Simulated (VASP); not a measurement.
# Sb: geometry relaxation (part 2 of 4)

Continued. System: Sb (slab, 7 atoms in the cell). Method: Kohn-Sham DFT of a periodic cell, PBE, VASP PAW PBE potentials, materialsproject, no spin polarisation (VASP 6.6.1); cutoff 600 eV, 7×7×1 k-mesh, fermi-dirac of 0.05 eV. The structure derives from an entry of the Crystallography Open Database. It belongs to a series of runs on one base structure; here: pseudo_set = materialsproject; the (0 0 1) slab of Sb, cut from the database cell, not relaxed.

Geometry of the input (Å; fractional positions):
```
3.3690  -0.0000  0.0000
-1.6845  2.9176  0.0000
0.0000  0.0000  30.9900
Sb 0.6667  0.3333  0.2420
Sb 0.3333  0.6667  0.3280
Sb 0.6667  0.3333  0.4140
Sb 0.3333  0.6667  0.5000
Sb 0.6667  0.3333  0.5860
Sb 0.3333  0.6667  0.6720
Sb 0.6667  0.3333  0.7580
```

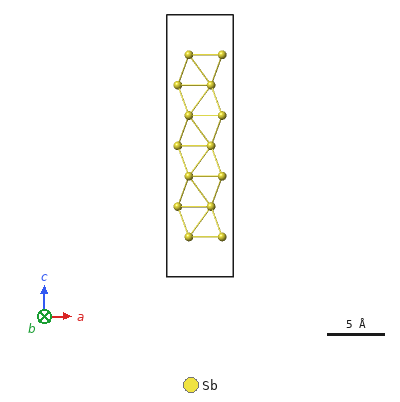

The input geometry (ball-and-stick view of the 2 × 1 repeat of the cell, with the vacuum cut short, along the b axis).

**OSZICAR, continued**
```
DAV:   1    -0.266036600884E+02   -0.12082E-03   -0.20278E-02   336   0.726E-01    0.295E-02
RMM:   2    -0.266039540394E+02   -0.29395E-03   -0.17013E-03   373   0.159E-01    0.320E-02
RMM:   3    -0.266039531791E+02    0.86032E-06   -0.12477E-03   425   0.745E-02    0.314E-02
RMM:   4    -0.266037628048E+02    0.19037E-03   -0.20958E-04   386   0.392E-02    0.946E-03
RMM:   5    -0.266037642751E+02   -0.14703E-05   -0.76583E-05   349   0.209E-02    0.673E-03
RMM:   6    -0.266037639852E+02    0.28992E-06   -0.12411E-05   278   0.103E-02    0.456E-03
RMM:   7    -0.266037651814E+02   -0.11962E-05   -0.60749E-06   220   0.617E-03    0.286E-03
RMM:   8    -0.266037644612E+02    0.72025E-06   -0.39997E-06   224   0.448E-03
   9 F= -.26603764E+02 E0= -.26592229E+02  d E =-.456091E-03
       N       E                     dE             d eps       ncg     rms          rms(c)
DAV:   1    -0.266035019973E+02    0.26318E-03   -0.81401E-02   336   0.145E+00    0.592E-02
RMM:   2    -0.266049461168E+02   -0.14441E-02   -0.77379E-03   375   0.321E-01    0.738E-02
RMM:   3    -0.266045795816E+02    0.36654E-03   -0.51231E-03   426   0.151E-01    0.589E-02
RMM:   4    -0.266039136386E+02    0.66594E-03   -0.77107E-04   397   0.784E-02    0.193E-02
RMM:   5    -0.266039187187E+02   -0.50802E-05   -0.27478E-04   402   0.418E-02    0.136E-02
RMM:   6    -0.266039177863E+02    0.93241E-06   -0.57779E-05   323   0.199E-02    0.915E-03
RMM:   7    -0.266039215508E+02   -0.37645E-05   -0.21411E-05   281   0.112E-02    0.565E-03
RMM:   8    -0.266039181342E+02    0.34166E-05   -0.12892E-05   275   0.800E-03    0.116E-03
RMM:   9    -0.266039187101E+02   -0.57592E-06   -0.62968E-06   235   0.508E-03
  10 F= -.26603919E+02 E0= -.26592223E+02  d E =-.610340E-03
       N       E                     dE             d eps       ncg     rms          rms(c)
DAV:   1    -0.266040255833E+02   -0.10745E-03   -0.19427E-02   346   0.687E-01    0.288E-02
RMM:   2    -0.266041766090E+02   -0.15103E-03   -0.11474E-03   372   0.143E-01    0.217E-02
RMM:   3    -0.266044334773E+02   -0.25687E-03   -0.14797E-03   419   0.717E-02    0.403E-02
RMM:   4    -0.266041084113E+02    0.32507E-03   -0.34148E-04   393   0.409E-02    0.995E-03
RMM:   5    -0.266041138639E+02   -0.54526E-05   -0.14826E-04   351   0.214E-02    0.723E-03
RMM:   6    -0.266041115374E+02    0.23265E-05   -0.87424E-06   266   0.103E-02    0.437E-03
RMM:   7    -0.266041117657E+02   -0.22832E-06   -0.35979E-06   212   0.577E-03
  11 F= -.26604112E+02 E0= -.26592273E+02  d E =-.193056E-03
       N       E                     dE             d eps       ncg     rms          rms(c)
DAV:   1    -0.266039724250E+02    0.13911E-03   -0.64111E-02   336   0.125E+00    0.517E-02
RMM:   2    -0.266043473425E+02   -0.37492E-03   -0.34740E-03   368   0.259E-01    0.308E-02
RMM:   3    -0.266054961514E+02   -0.11488E-02   -0.50214E-03   415   0.129E-01    0.801E-02
RMM:   4    -0.266042383014E+02    0.12579E-02   -0.13226E-03   405   0.751E-02    0.180E-02
RMM:   5    -0.266042705119E+02   -0.32211E-04   -0.62982E-04   396   0.390E-02    0.142E-02
RMM:   6    -0.266042563441E+02    0.14168E-04   -0.29109E-05   324   0.181E-02    0.784E-03
RMM:   7    -0.266042573912E+02   -0.10471E-05   -0.10804E-05   266   0.955E-03    0.404E-03
RMM:   8    -0.266042564704E+02    0.92080E-06   -0.48744E-06   228   0.629E-03
  12 F= -.26604256E+02 E0= -.26592130E+02  d E =-.337760E-03
       N       E                     dE             d eps       ncg     rms          rms(c)
DAV:   1    -0.266044080861E+02   -0.15069E-03   -0.22798E-02   336   0.803E-01    0.258E-02
RMM:   2    -0.266047477626E+02   -0.33968E-03   -0.21469E-03   378   0.160E-01    0.360E-02
RMM:   3    -0.266045852071E+02    0.16256E-03   -0.66961E-04   406   0.732E-02    0.225E-02
RMM:   4    -0.266045011767E+02    0.84030E-04   -0.19936E-04   407   0.372E-02    0.950E-03
RMM:   5    -0.266044989697E+02    0.22070E-05   -0.28248E-05   323   0.175E-02    0.597E-03
RMM:   6    -0.266045003259E+02   -0.13562E-05   -0.64009E-06   247   0.864E-03    0.376E-03
RMM:   7    -0.266044999816E+02    0.34431E-06   -0.54096E-06   232   0.589E-03
  13 F= -.26604500E+02 E0= -.26592355E+02  d E =-.243511E-03
       N       E                     dE             d eps       ncg     rms          rms(c)
DAV:   1    -0.266041077518E+02    0.39257E-03   -0.20576E-01   336   0.241E+00    0.780E-02
RMM:   2    -0.266079005078E+02   -0.37928E-02   -0.22523E-02   380   0.485E-01    0.121E-01
RMM:   3    -0.266054593910E+02    0.24411E-02   -0.56374E-03   401   0.221E-01    0.585E-02
RMM:   4    -0.266049491871E+02    0.51020E-03   -0.17137E-03   418   0.113E-01    0.286E-02
RMM:   5    -0.266049457752E+02    0.34119E-05   -0.36745E-04   409   0.535E-02    0.187E-02
RMM:   6    -0.266049563129E+02   -0.10538E-04   -0.42912E-05   368   0.235E-02    0.121E-02
RMM:   7    -0.266049541235E+02    0.21894E-05   -0.69803E-05   318   0.146E-02    0.259E-03
RMM:   8    -0.266049544763E+02   -0.35279E-06   -0.10289E-05   240   0.794E-03    0.216E-03
RMM:   9    -0.266049551762E+02   -0.69995E-06   -0.57704E-06   217   0.452E-03
  14 F= -.26604955E+02 E0= -.26592764E+02  d E =-.698706E-03
       N       E                     dE             d eps       ncg     rms          rms(c)
DAV:   1    -0.266012767917E+02    0.36777E-02   -0.82355E-01   336   0.481E+00    0.155E-01
RMM:   2    -0.266173045196E+02   -0.16028E-01   -0.95372E-02   382   0.973E-01    0.244E-01
RMM:   3    -0.266064748970E+02    0.10830E-01   -0.23245E-02   401   0.444E-01    0.113E-01
RMM:   4    -0.266046335577E+02    0.18413E-02   -0.68602E-03   419   0.224E-01    0.567E-02
RMM:   5    -0.266046761333E+02   -0.42576E-04   -0.16459E-03   417   0.105E-01    0.384E-02
RMM:   6    -0.266047250752E+02   -0.48942E-04   -0.15975E-04   413   0.464E-02    0.263E-02
RMM:   7    -0.266047097925E+02    0.15283E-04   -0.34065E-04   378   0.295E-02    0.697E-03
RMM:   8    -0.266047076378E+02    0.21547E-05   -0.47447E-05   302   0.163E-02    0.448E-03
RMM:   9    -0.266047111063E+02   -0.34685E-05   -0.32215E-05   272   0.837E-03    0.265E-03
RMM:  10    -0.266047121035E+02   -0.99728E-06   -0.98280E-06   228   0.554E-03
  15 F= -.26604712E+02 E0= -.26592381E+02  d E =-.455633E-03
       N       E                     dE             d eps       ncg     rms          rms(c)
DAV:   1    -0.266035323395E+02    0.11788E-02   -0.36869E-01   336   0.322E+00    0.104E-01
RMM:   2    -0.266115095282E+02   -0.79772E-02   -0.41930E-02   380   0.645E-01    0.193E-01
RMM:   3    -0.266057528874E+02    0.57566E-02   -0.94488E-03   399   0.292E-01    0.741E-02
RMM:   4    -0.266050700574E+02    0.68283E-03   -0.33643E-03   415   0.149E-01    0.411E-02
RMM:   5    -0.266050270073E+02    0.43050E-04   -0.83822E-04   406   0.744E-02    0.253E-02
RMM:   6    -0.266050353221E+02   -0.83148E-05   -0.11000E-04   405   0.344E-02    0.150E-02
RMM:   7    -0.266050396191E+02   -0.42969E-05   -0.44504E-05   352   0.176E-02    0.512E-03
RMM:   8    -0.266050408330E+02   -0.12139E-05   -0.57221E-05   300   0.109E-02    0.259E-03
RMM:   9    -0.266050408600E+02   -0.26979E-07   -0.69470E-06   241   0.600E-03
  16 F= -.26605041E+02 E0= -.26592815E+02  d E =-.784390E-03
```

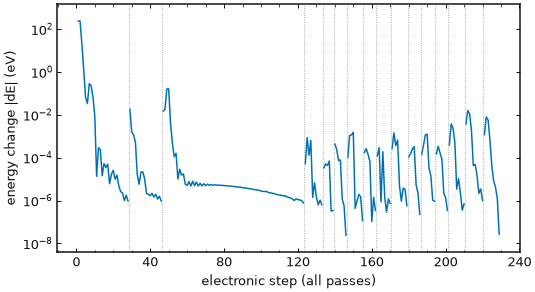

Convergence of the self-consistent field: energy change |dE| against the electronic step. Each stretch between dotted lines is the SCF of one geometry step of a relaxation. The 16 ionic steps take 6 to 77 electronic steps each. The density is held fixed in the first few steps, and dE rises again when its update begins.

**Parts of OUTCAR**
```
SYSTEM = Sb
   PREC = Accurate
   ENCUT = 600
   EDIFF = 1E-6
   ISMEAR = -1
   LREAL = .FALSE.
   LASPH = .TRUE.
   NELM = 80
   ISIF = 2
   GGA = PE
   IBRION = 2
   NSW = 40
   EDIFFG = -0.01

 ion  position               nearest neighbor table
   1  0.667  0.333  0.242-   2 3.30   2 3.30   2 3.30
   2  0.333  0.667  0.328-   1 3.30   3 3.30   1 3.30   3 3.30   1 3.30   3 3.30
   3  0.667  0.333  0.414-   2 3.30   4 3.30   2 3.30   4 3.30   2 3.30   4 3.30
   4  0.333  0.667  0.500-   3 3.30   5 3.30   3 3.30   5 3.30   3 3.30   5 3.30
   5  0.667  0.333  0.586-   4 3.30   6 3.30   4 3.30   6 3.30   4 3.30   6 3.30
   6  0.333  0.667  0.672-   7 3.30   5 3.30   7 3.30   5 3.30   7 3.30   5 3.30
   7  0.667  0.333  0.758-   6 3.30   6 3.30   6 3.30

  LATTYP: Found a hexagonal cell.
 ALAT       =     3.3690001795
 C/A-ratio  =     9.1985747548

  Lattice vectors:

 A1 = (   3.3690001795,   0.0000000000,   0.0000000000)
 A2 = (  -1.6845000897,   2.9176397408,   0.0000000000)
 A3 = (   0.0000000000,   0.0000000000,  30.9900000000)

Analysis of symmetry for initial positions (statically):
=====================================================================
 Subroutine PRICEL returns:
 Original cell was already a primitive cell.

 Routine SETGRP: Setting up the symmetry group for a
 hexagonal supercell.

 Subroutine GETGRP returns: Found 12 space group operations
 (whereof 12 operations were pure point group operations)
 out of a pool of 24 trial point group operations.

The static configuration has the point symmetry D_3h.

Analysis of symmetry for dynamics (positions and initial velocities):
=====================================================================
 Subroutine PRICEL returns:
 Original cell was already a primitive cell.

 Routine SETGRP: Setting up the symmetry group for a
 hexagonal supercell.

 Subroutine GETGRP returns: Found 12 space group operations
 (whereof 12 operations were pure point group operations)
 out of a pool of 24 trial point group operations.

The dynamic configuration has the point symmetry D_3h.

Analysis of constrained symmetry for selective dynamics:
=====================================================================
 Subroutine PRICEL returns:
 Original cell was already a primitive cell.

 Routine SETGRP: Setting up the symmetry group for a
 hexagonal supercell.

 Subroutine GETGRP returns: Found  6 space group operations
 (whereof  6 operations were pure point group operations)
 out of a pool of 24 trial point group operations.

The constrained configuration has the point symmetry C_3v.

 Subroutine INISYM returns: Found  6 space group operations
 (whereof  6 operations are pure point group operations),
 and found     1 'primitive' translations

----------------------------------------------------------------------------------------

                                     Primitive cell

  volume of cell :     304.6171

  direct lattice vectors                    reciprocal lattice vectors
     3.369000179  0.000000000  0.000000000     0.296823968  0.171371398  0.000000000
    -1.684500090  2.917639741  0.000000000     0.000000000  0.342742795  0.000000000
     0.000000000  0.000000000 30.990000000     0.000000000  0.000000000  0.032268474

  length of vectors
     3.369000179  3.369000179 30.990000000     0.342742795  0.342742795  0.032268474

  position of ions in fractional coordinates (direct lattice)
     0.666666667  0.333333333  0.242013553
     0.333333333  0.666666667  0.328009035
     0.666666667  0.333333333  0.414004518
     0.333333333  0.666666667  0.500000000
     0.666666667  0.333333333  0.585995482
     0.333333333  0.666666667  0.671990965
     0.666666667  0.333333333  0.757986447

  ion indices of the primitive-cell ions
   primitive index   ion index
                 1           1
                 2           2
                 3           3
                 4           4
                 5           5
                 6           6
                 7           7

----------------------------------------------------------------------------------------

 KPOINTS: Automatic mesh

Automatic generation of k-mesh.
 Grid dimensions read from file:
 generate k-points for:    7    7    1

 Generating k-lattice:

  Cartesian coordinates                     Fractional coordinates (reciprocal lattice)
     0.042403424  0.024481628  0.000000000     0.142857143  0.000000000  0.000000000
     0.000000000  0.048963256  0.000000000     0.000000000  0.142857143  0.000000000
     0.000000000  0.000000000  0.032268474     0.000000000  0.000000000  1.000000000

  Length of vectors
     0.048963256  0.048963256  0.032268474

  Shift w.r.t. Gamma in fractional coordinates (k-lattice)
     0.000000000  0.000000000  0.000000000

 Subroutine IBZKPT returns following result:
 ===========================================

 Found      8 irreducible k-points:

 Following reciprocal coordinates:
            Coordinates               Weight
  0.000000  0.000000  0.000000      1.000000
  0.142857 -0.000000  0.000000      6.000000
  0.285714  0.000000  0.000000      6.000000
  0.428571  0.000000  0.000000      6.000000
  0.142857  0.142857  0.000000      6.000000
  0.285714  0.142857  0.000000     12.000000
  0.428571  0.142857  0.000000      6.000000
  0.285714  0.285714  0.000000      6.000000
   k-points           NKPTS =      8   k-points in BZ     NKDIM =      8   number of bands    NBANDS=     21
   number of dos      NEDOS =    301   number of ions     NIONS =      7
   total plane-waves  NPLWV = 196000
   dimension x,y,z NGX =    28 NGY =   28 NGZ =  250
   dimension x,y,z NGXF=    56 NGYF=   56 NGZF=  500
   ions per type =               7
   NGX,Y,Z   is equivalent  to a cutoff of  13.82, 13.82, 13.41 a.u.
   NGXF,Y,Z  is equivalent  to a cutoff of  27.63, 27.63, 26.82 a.u.
 SYSTEM =  Sb
   PREC   = accura    normal or accurate (medium, high low for compatibility)
   ISTART =      0    job   : 0-new  1-cont  2-samecut
   ICHARG =      2    charge: 1-file 2-atom 10-const
   ISPIN  =      1    spin polarized calculation?
   LNONCOLLINEAR =      F non collinear calculations
   LSORBIT =      F    spin-orbit coupling
   LASPH  =      T    aspherical Exc in radial PAW
   ENCUT  =  600.0 eV  44.10 Ry    6.64 a.u.   6.73  6.73 61.89*2*pi/ulx,y,z
   NELM   =     80;   NELMIN=  2; NELMDL= -5     # of ELM steps
   EDIFF  = 0.1E-05   stopping-criterion for ELM
   LREAL  =      F    real-space projection
   EDIFFG = -.1E-01   stopping-criterion for IOM
   NSW    =     40    number of steps for IOM
   IBRION =      2    ionic relax: 0-MD 1-quasi-New 2-CG
   NFREE  =      1    steps in history (QN), initial steepest desc. (CG)
   ISIF   =      2    stress and relaxation
   ISYM   =      2    0-nonsym 1-usesym 2-fastsym
   POTIM  = 0.5000    time-step for ionic-motion
   TEBEG  =    0.0;   TEEND  =   0.0 temperature during run
   PSTRESS=    0.0 pullay stress
   NELECT =      35.0000    total number of electrons
   NUPDOWN=      -1.0000    fix difference up-down
   EMIN   =  10.00;   EMAX   =-10.00  energy-range for DOS
   EFERMI =   0.00;   METHOD = LEGACY
   ISMEAR =    -1;   SIGMA  =   0.05  broadening in eV -4-tet -1-fermi 0-gaus
   EFERMI_NEDOS =   21; number of points for ismear=-14 and -15
   IALGO  =     68    algorithm
   IMIX   =      4    mixing-type and parameters
     AMIX     =   0.40;   BMIX     =  1.00
     AMIX_MAG =   1.60;   BMIX_MAG =  1.00
  volume/ion in A,a.u.               =      43.52       293.67
  Fermi-wavevector in a.u.,A,eV,Ry     =   0.795877  1.503990  8.618210  0.633421
  Thomas-Fermi vector in A             =   1.902291
   LORBIT       =      0    0 simple, 1 ext, 2 COOP (PROOUT), +10 PAW based schemes
   GGA     = PE    functional components
   LHFCALC =     F    Hartree Fock is set to
   AEXX    =    0.0000 exact exchange contribution
   IVDW    =     0    specifies the selected vdW correction
   LEPSILON=     F    determine dielectric tensor
   LRPA    =     F    only Hartree local field effects (RPA)
 conjugate gradient relaxation of ions
 non-spin polarized calculation
 RMM-DIIS sequential band-by-band and
  energy-cutoff  :      600.00
  volume of cell :      304.62
 maximum number of plane-waves:     10239
 NGX is ok and might be reduce to    28
   NGX = 13   NGY = 13   NGZ =123

--------------------------------------- Ionic step        1  -------------------------------------------

 number of electron      35.0000001 magnetization

 Free energy of the ion-electron system (eV)
  ---------------------------------------------------
  Ewald energy   TEWEN  =      3531.60510726
  -Hartree energ DENC   =     -4599.51677381
  -exchange      EXHF   =         0.00000000
  -V(xc)+E(xc)   XCENC  =      -321.03854134
  PAW double counting   =      1823.76718165    -1446.32752443
  entropy T*S    EENTRO =        -0.02791396
  eigenvalues    EBANDS =       -55.07904332
  Solvation  Ediel_sol  =         0.00000000
  ext. energy  EPLUGINS =         0.00000000
  ---------------------------------------------------
  free energy    TOTEN  =       -26.54626602 eV

  energy without entropy =      -26.51835206  energy(sigma->0) =      -26.53230904

------------------------ aborting loop because EDIFF is reached ----------------------------------------

  FORCE on cell =-STRESS in cart. coord.  units (eV):
  Direction    XX          YY          ZZ          XY          YZ          ZX
  --------------------------------------------------------------------------------------
  Ewald    4339.62507  4339.62507 -5147.64607    -0.00000     0.00000     0.00000
  Hartree  4588.63364  4588.63364 -4577.74538     0.00000    -0.00000    -0.00000
  E(xc)    -139.31873  -139.31874  -139.66449    -0.00000     0.00000    -0.00000
  Local   -9470.53094 -9470.53094  9185.22293     0.00000     0.00000    -0.00000
  n-local   583.24452   573.68836   577.78524    25.33452    -0.01369     0.00631
  augment  -121.93147  -121.93147  -121.68889    -0.00000     0.00000     0.00000
  Kinetic   256.21994   219.65658   232.48125    54.96510    -0.03988     0.01863
  Fock        0.00000     0.00000     0.00000     0.00000     0.00000     0.00000
  -------------------------------------------------------------------------------------
  Total        3.2951708      3.2951708     -0.8424874      0.0000000      0.0000000      0.0000000
  in kB       17.3314238     17.3314238     -4.4311831      0.0000000      0.0000000      0.0000000
  external PRESSURE =      10.0772215 kB  Pullay stress =       0.0000000 kB

 VOLUME and BASIS-vectors are now :
```

(Continued in part 3 of 4.)

Run time: the PBE relaxation behind this (7 atoms in its input) took 19 min of wall time on one MPI rank of Intel Xeon Platinum 8488C (Sapphire Rapids). Launch command: `mpirun -np 1 vasp_std > vasp.out`. The host was shared, so the time is rough.

Checking the settings:

There is a warning in the output of the VASP run above:

```
Your highest band is occupied at some k-points! Unless you are
performing a calculation for an insulator or semiconductor, without
unoccupied bands, you have included TOO FEW BANDS!! Please increase
the parameter NBANDS in file INCAR to ensure that the highest band
is unoccupied at all k-points. It is always recommended to include
a few unoccupied bands to accelerate the convergence of
molecular-dynamics runs (even for insulators or semiconductors),
since the presence of unoccupied bands improves wavefunction
prediction and helps to suppress 'band-crossings'.
```

With 21 bands the highest one wasn't always empty. A run without an empty band can't tell whether further states should be occupied, and if they should, its results are off.

The run was repeated with this line in the INCAR, and nothing else changed:

```
NBANDS = 30
```

The warning no longer appears.

|  | first run | second run |
| --- | --- | --- |
| energy per atom, σ → 0 (eV) | -3.7990 | -3.8157 |
| pressure (GPa) | 1.16 | 0.66 |

With the change the energy per atom falls by 0.0167 eV and the pressure falls by 0.50 GPa. As far as this setting goes, the second run's values are the better ones. The other settings and the input cell are as before, and weren't tested.

Both runs used VASP 6.6.1, the later one in a build with local bug fixes that don't change this comparison. The second took 15 min on one core of an Intel Xeon 6975P-C, on a shared host.
